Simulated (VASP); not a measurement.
**GaN: geometry relaxation (part 2 of 2)**

Continued. System: GaN (F-43m, 2 atoms in the cell). Method: Kohn-Sham DFT of a periodic cell, PBE, VASP PAW PBE potentials, recommended, no spin polarisation (VASP 6.6.1); cutoff 350 eV, 12×12×12 k-mesh, Gaussian smearing of 0.02 eV. The structure derives from a Materials Project entry.

Geometry of the input (Å; fractional positions):
```
0.0000  2.2535  2.2535
2.2535  0.0000  2.2535
2.2535  2.2535  0.0000
Ga 0.0000  0.0000  0.0000
N  0.7500  0.7500  0.7500
```

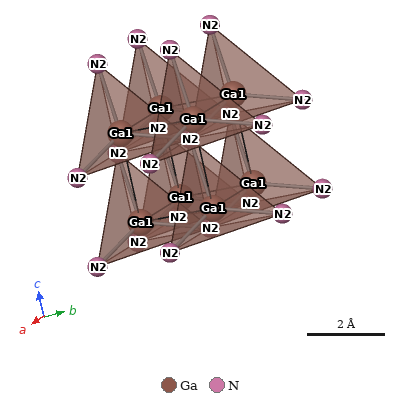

**Figure 1.** The geometry at step 1, counting from 0 (polyhedral view of the cell of the calculation, seen slightly off an axis; polyhedra are completed across the faces of the cell; atoms are numbered from 1 in the order of the input).

## Parts of OUTCAR, continued
```
   k-points           NKPTS =     72   k-points in BZ     NKDIM =     72   number of bands    NBANDS=     13
   number of dos      NEDOS =    301   number of ions     NIONS =      2
   total plane-waves  NPLWV =   8000
   dimension x,y,z NGX =    20 NGY =   20 NGZ =   20
   dimension x,y,z NGXF=    40 NGYF=   40 NGZF=   40
   ions per type =               1   1
   NGX,Y,Z   is equivalent  to a cutoff of  10.43, 10.43, 10.43 a.u.
   NGXF,Y,Z  is equivalent  to a cutoff of  20.87, 20.87, 20.87 a.u.
 SYSTEM =  unknown system
   PREC   = accura    normal or accurate (medium, high low for compatibility)
   ISTART =      0    job   : 0-new  1-cont  2-samecut
   ICHARG =      2    charge: 1-file 2-atom 10-const
   ISPIN  =      1    spin polarized calculation?
   LNONCOLLINEAR =      F non collinear calculations
   LSORBIT =      F    spin-orbit coupling
   LASPH  =      T    aspherical Exc in radial PAW
   ENCUT  =  350.0 eV  25.72 Ry    5.07 a.u.   4.86  4.86  4.86*2*pi/ulx,y,z
   NELM   =    100;   NELMIN=  2; NELMDL= -5     # of ELM steps
   EDIFF  = 0.1E-06   stopping-criterion for ELM
   LREAL  =      F    real-space projection
   EDIFFG = -.2E-02   stopping-criterion for IOM
   NSW    =     80    number of steps for IOM
   IBRION =      2    ionic relax: 0-MD 1-quasi-New 2-CG
   NFREE  =      1    steps in history (QN), initial steepest desc. (CG)
   ISIF   =      3    stress and relaxation
   ISYM   =      2    0-nonsym 1-usesym 2-fastsym
   POTIM  = 0.5000    time-step for ionic-motion
   TEBEG  =    0.0;   TEEND  =   0.0 temperature during run
   PSTRESS=    0.0 pullay stress
   NELECT =      18.0000    total number of electrons
   NUPDOWN=      -1.0000    fix difference up-down
   EMIN   =  10.00;   EMAX   =-10.00  energy-range for DOS
   EFERMI =   0.00;   METHOD = LEGACY
   ISMEAR =     0;   SIGMA  =   0.02  broadening in eV -4-tet -1-fermi 0-gaus
   EFERMI_NEDOS =   21; number of points for ismear=-14 and -15
   IALGO  =     68    algorithm
   IMIX   =      4    mixing-type and parameters
     AMIX     =   0.40;   BMIX     =  1.00
     AMIX_MAG =   1.60;   BMIX_MAG =  1.00
  volume/ion in A,a.u.               =      11.44        77.23
  Fermi-wavevector in a.u.,A,eV,Ry     =   1.511117  2.855596 31.068543  2.283473
  Thomas-Fermi vector in A             =   2.621216
   LORBIT       =      0    0 simple, 1 ext, 2 COOP (PROOUT), +10 PAW based schemes
   GGA     = PE    functional components
   LHFCALC =     F    Hartree Fock is set to
   AEXX    =    0.0000 exact exchange contribution
   IVDW    =     0    specifies the selected vdW correction
   LEPSILON=     F    determine dielectric tensor
   LRPA    =     F    only Hartree local field effects (RPA)
 conjugate gradient relaxation of ions
 non-spin polarized calculation
 RMM-DIIS sequential band-by-band and
 Gauss-broadening in eV      SIGMA  =   0.02
  energy-cutoff  :      350.00
  volume of cell :       22.89
 maximum number of plane-waves:       360
   NGX =  9   NGY =  9   NGZ =  9

--------------------------------------- Ionic step        1  -------------------------------------------

 number of electron      17.9999982 magnetization

 Free energy of the ion-electron system (eV)
  ---------------------------------------------------
  ext. energy  EPLUGINS =         0.00000000
  ---------------------------------------------------
  free energy    TOTEN  =       -12.13023937 eV

  energy without entropy =      -12.13023937  energy(sigma->0) =      -12.13023937

------------------------ aborting loop because EDIFF is reached ----------------------------------------

  FORCE on cell =-STRESS in cart. coord.  units (eV):
  Direction    XX          YY          ZZ          XY          YZ          ZX
  --------------------------------------------------------------------------------------
  -------------------------------------------------------------------------------------
  Total       -0.5292755     -0.5292755     -0.5292755      0.0000000      0.0000000      0.0000000
  in kB      -37.0500977    -37.0500977    -37.0500977      0.0000000      0.0000000      0.0000000
  external PRESSURE =     -37.0500977 kB  Pullay stress =       0.0000000 kB

 VOLUME and BASIS-vectors are now :
 -----------------------------------------------------------------------------
  energy-cutoff  :      350.00
  volume of cell :       22.89
      direct lattice vectors                 reciprocal lattice vectors
     0.000000000  2.253500610  2.253500610    -0.221877020  0.221877020  0.221877020
     2.253500610  0.000000000  2.253500610     0.221877020 -0.221877020  0.221877020
     2.253500610  2.253500610  0.000000000     0.221877020  0.221877020 -0.221877020

 POSITION                                       TOTAL-FORCE (eV/Angst)
 -----------------------------------------------------------------------------------
      0.00000      0.00000      0.00000         0.000000      0.000000     -0.000000
      3.38025      3.38025      3.38025        -0.000000     -0.000000      0.000000
 -----------------------------------------------------------------------------------
    total drift:                                0.000006      0.000006      0.000005

  FREE ENERGIE OF THE ION-ELECTRON SYSTEM (eV)
  ---------------------------------------------------
  free  energy   TOTEN  =       -12.1302393653 eV

  energy  without entropy=      -12.1302393653  energy(sigma->0) =      -12.13023937

--------------------------------------- Ionic step        2  -------------------------------------------

 number of electron      18.0000009 magnetization

------------------------ aborting loop because EDIFF is reached ----------------------------------------

  FORCE on cell =-STRESS in cart. coord.  units (eV):
  Direction    XX          YY          ZZ          XY          YZ          ZX
  --------------------------------------------------------------------------------------
  -------------------------------------------------------------------------------------
  Total        0.7195675      0.7195675      0.7195675      0.0000000      0.0000000      0.0000000
  in kB       52.3503818     52.3503818     52.3503818      0.0000000      0.0000000      0.0000000
  external PRESSURE =      52.3503818 kB  Pullay stress =       0.0000000 kB

 VOLUME and BASIS-vectors are now :
 -----------------------------------------------------------------------------
  energy-cutoff  :      350.00
  volume of cell :       22.02
      direct lattice vectors                 reciprocal lattice vectors
     0.000000000  2.224730555  2.224730555    -0.224746318  0.224746318  0.224746318
     2.224730555  0.000000000  2.224730555     0.224746318 -0.224746318  0.224746318
     2.224730555  2.224730555  0.000000000     0.224746318  0.224746318 -0.224746318

 POSITION                                       TOTAL-FORCE (eV/Angst)
 -----------------------------------------------------------------------------------
      0.00000      2.22473      2.22473         0.000000     -0.000000     -0.000000
      3.33710      3.33710      3.33710        -0.000000      0.000000      0.000000
 -----------------------------------------------------------------------------------
    total drift:                                0.000007      0.000007      0.000006

  FREE ENERGIE OF THE ION-ELECTRON SYSTEM (eV)
  ---------------------------------------------------
  free  energy   TOTEN  =       -12.1268882622 eV

  energy  without entropy=      -12.1268882622  energy(sigma->0) =      -12.12688826

--------------------------------------- Ionic step        3  -------------------------------------------

 number of electron      17.9999994 magnetization

 Free energy of the ion-electron system (eV)
  ---------------------------------------------------
  ext. energy  EPLUGINS =         0.00000000
  ---------------------------------------------------
  free energy    TOTEN  =       -12.13467934 eV

  energy without entropy =      -12.13467934  energy(sigma->0) =      -12.13467934

 E-fermi :   5.6358     XC(G=0): -11.7581

 val. band max:        5.4796946460   @ k =   0.0000   0.0000   0.0000
 cond. band min:       7.2740898288   @ k =   0.0000   0.0000   0.0000
 fundamental gap:      1.7943951828
 Fermi energy:         5.6358355370

 k-point     1 :       0.0000    0.0000    0.0000
  band No.  band energies     occupation
      1     -10.6393      2.00000
      2      -7.9748      2.00000
      3      -7.9748      2.00000
      4      -7.9748      2.00000
      5      -7.6356      2.00000
      6      -7.6356      2.00000
      7       5.4797      2.00000
      8       5.4797      2.00000
      9       5.4797      2.00000
     10       7.2741      0.00000
     11      15.8744      0.00000
     12      15.8744      0.00000
     13      15.8744      0.00000

 k-point     2 :       0.0833    0.0000    0.0000
  band No.  band energies     occupation
      1     -10.5593      2.00000
      2      -7.9646      2.00000
      3      -7.9646      2.00000
      4      -7.9498      2.00000
      5      -7.6367      2.00000
      6      -7.6367      2.00000
      7       4.6466      2.00000
      8       5.4033      2.00000
      9       5.4033      2.00000
     10       7.9339      0.00000
     11      15.5119      0.00000
     12      15.9955      0.00000
     13      15.9955      0.00000

 k-point     3 :       0.1667    0.0000    0.0000
  band No.  band energies     occupation
      1     -10.3439      2.00000
      2      -7.9391      2.00000
      3      -7.9391      2.00000
      4      -7.8522      2.00000
      5      -7.6372      2.00000
      6      -7.6372      2.00000
      7       3.1808      2.00000
      8       5.2009      2.00000
      9       5.2009      2.00000
     10       8.8910      0.00000
     11      14.8416      0.00000
     12      16.2403      0.00000
     13      16.2408      0.00000

 k-point     4 :       0.2500    0.0000    0.0000
  band No.  band energies     occupation
      1     -10.0694      2.00000
      2      -7.9108      2.00000
      3      -7.9108      2.00000
      4      -7.6311      2.00000
      5      -7.6311      2.00000
      6      -7.6210      2.00000
      7       1.5730      2.00000
      8       4.9393      2.00000
      9       4.9393      2.00000
     10       9.6228      0.00000
     11      14.3643      0.00000
     12      16.3420      0.00000
     13      16.3428      0.00000

 k-point     5 :       0.3333    0.0000    0.0000
  band No.  band energies     occupation
      1      -9.8374      2.00000
      2      -7.8915      2.00000
      3      -7.8915      2.00000
      4      -7.6145      2.00000
      5      -7.6145      2.00000
      6      -7.2014      2.00000
      7       0.0427      2.00000
      8       4.7018      2.00000
      9       4.7018      2.00000
     10      10.0315      0.00000
     11      14.2258      0.00000
     12      16.2067      0.00000
     13      16.2089      0.00000

 [... the levels of 18 k-points are left out ...]

 k-point    24 :      -0.4167    0.1667    0.0000
  band No.  band energies     occupation
      1      -9.5976      2.00000
      2      -7.8746      2.00000
      3      -7.8276      2.00000
      4      -7.6351      2.00000
      5      -7.6025      2.00000
      6      -6.2459      2.00000
      7      -1.2402      2.00000
      8       2.9257      2.00000
      9       4.1542      2.00000
     10      11.5413      0.00000
     11      13.0533      0.00000
     12      15.8774      0.00000
     13      16.7344      0.00000

 [... further k-points ...]

------------------------ aborting loop because EDIFF is reached ----------------------------------------

  FORCE on cell =-STRESS in cart. coord.  units (eV):
  Direction    XX          YY          ZZ          XY          YZ          ZX
  --------------------------------------------------------------------------------------
  -------------------------------------------------------------------------------------
  Total        0.0027614      0.0027614      0.0027614      0.0000000      0.0000000      0.0000000
  in kB        0.1965405      0.1965405      0.1965405      0.0000000      0.0000000      0.0000000
  external PRESSURE =       0.1965405 kB  Pullay stress =       0.0000000 kB

 VOLUME and BASIS-vectors are now :
 -----------------------------------------------------------------------------
  energy-cutoff  :      350.00
  volume of cell :       22.51
      direct lattice vectors                 reciprocal lattice vectors
     0.000000000  2.241047880  2.241047880    -0.223109914  0.223109914  0.223109914
     2.241047880  0.000000000  2.241047880     0.223109914 -0.223109914  0.223109914
     2.241047880  2.241047880  0.000000000     0.223109914  0.223109914 -0.223109914

 POSITION                                       TOTAL-FORCE (eV/Angst)
 -----------------------------------------------------------------------------------
      0.00000      0.00000      0.00000        -0.000000     -0.000000      0.000000
      3.36157      3.36157      3.36157         0.000000      0.000000     -0.000000
 -----------------------------------------------------------------------------------
    total drift:                                0.000006      0.000006      0.000005

  FREE ENERGIE OF THE ION-ELECTRON SYSTEM (eV)
  ---------------------------------------------------
  free  energy   TOTEN  =       -12.1346793424 eV

  energy  without entropy=      -12.1346793424  energy(sigma->0) =      -12.13467934

 reached required accuracy - stopping structural energy minimisation
```

## CONTCAR
```
GaN
   1.00000000000000
     0.0000000000000000    2.2410478804365557    2.2410478804365557
     2.2410478804365557    0.0000000000000000    2.2410478804365557
     2.2410478804365557    2.2410478804365557    0.0000000000000000
  Ga              N
     1     1
Direct
     0.0000000000000000    0.0000000000000000    0.0000000000000000
     0.7500000000000000    0.7500000000000000    0.7500000000000000

  0.00000000E+00  0.00000000E+00  0.00000000E+00
  0.00000000E+00  0.00000000E+00  0.00000000E+00
```

## Trajectory as extended XYZ (Å, eV, eV/Å), 3 frames, from step=0 to step=2
```
2
Lattice="0.0000 2.2535 2.2535 2.2535 0.0000 2.2535 2.2535 2.2535 0.0000" Properties=species:S:1:pos:R:3:forces:R:3 step=0 energy=-12.13024
Ga    0.0000    0.0000    0.0000    0.0000   0.0000   0.0000
N     3.3803    3.3803    3.3803    0.0000   0.0000   0.0000
2
Lattice="0.0000 2.2247 2.2247 2.2247 0.0000 2.2247 2.2247 2.2247 0.0000" Properties=species:S:1:pos:R:3:forces:R:3 step=1 energy=-12.12689
Ga    0.0000    2.2247    2.2247    0.0000   0.0000   0.0000
N     3.3371    3.3371    3.3371    0.0000   0.0000   0.0000
2
Lattice="0.0000 2.2410 2.2410 2.2410 0.0000 2.2410 2.2410 2.2410 0.0000" Properties=species:S:1:pos:R:3:forces:R:3 step=2 energy=-12.13468
Ga    0.0000    0.0000    0.0000    0.0000   0.0000   0.0000
N     3.3616    3.3616    3.3616    0.0000   0.0000   0.0000
```

## Results in brief

```tsv
quantity	value
outcome	converged
space group (tolerance 0.01 Å)	F-43m (216)
electrons treated	18
free energy	−12.1347 eV
Fermi energy	5.636 eV
gap on the k-point mesh	1.79 eV
pressure	0.02 GPa
final volume	22.51 Å³
largest force (length of the vector) at the end	under 0.001 eV/Å
final cell	a = 3.169 Å, b = 3.169 Å, c = 3.169 Å, α = 60.00°, β = 60.00°, γ = 60.00°
hardware	1 thread of Intel Xeon (Sapphire Rapids), 64 GiB of memory available, shared host
wall time	20 s
peak memory	0.13 GiB
```

Checking the settings:

A setting needs another look in the VASP run above. ENCUT = 350 eV lies below the default cutoff (ENMAX) of the N potential. An incomplete basis shows most in the stress, where it acts as a false pressure (Pulay stress), and so also in a relaxed cell. The usual choice for stresses is about 1.3 times the largest ENMAX.

The run was repeated with this line in the INCAR, all else as before:

```
ENCUT = 520
```

|  | first run | second run |
| --- | --- | --- |
| relaxed volume per atom (Å³) | 11.26 | 11.77 |
| relaxed length of the first cell vector (Å) | 3.169 | 3.217 |
| gap on the k mesh (eV) | 1.79 | 1.54 |

With the change the relaxed volume per atom grows by 0.51 Å³ (4.5 %) and the gap falls by 0.25 eV. As far as this setting goes, the second run's values are the better ones. The other settings and the input cell are as before, and weren't tested.

Both runs used VASP 6.6.1, the later one in a build with local bug fixes that don't change this comparison. The second took 30 s on one core of an Intel Xeon 6975P-C, on a shared host.

The calculation was started with:

```sh
cat potpaw_PBE.64/Ga_d/POTCAR potpaw_PBE.64/N/POTCAR > POTCAR
mpirun -np 1 vasp_std > vasp.out
```
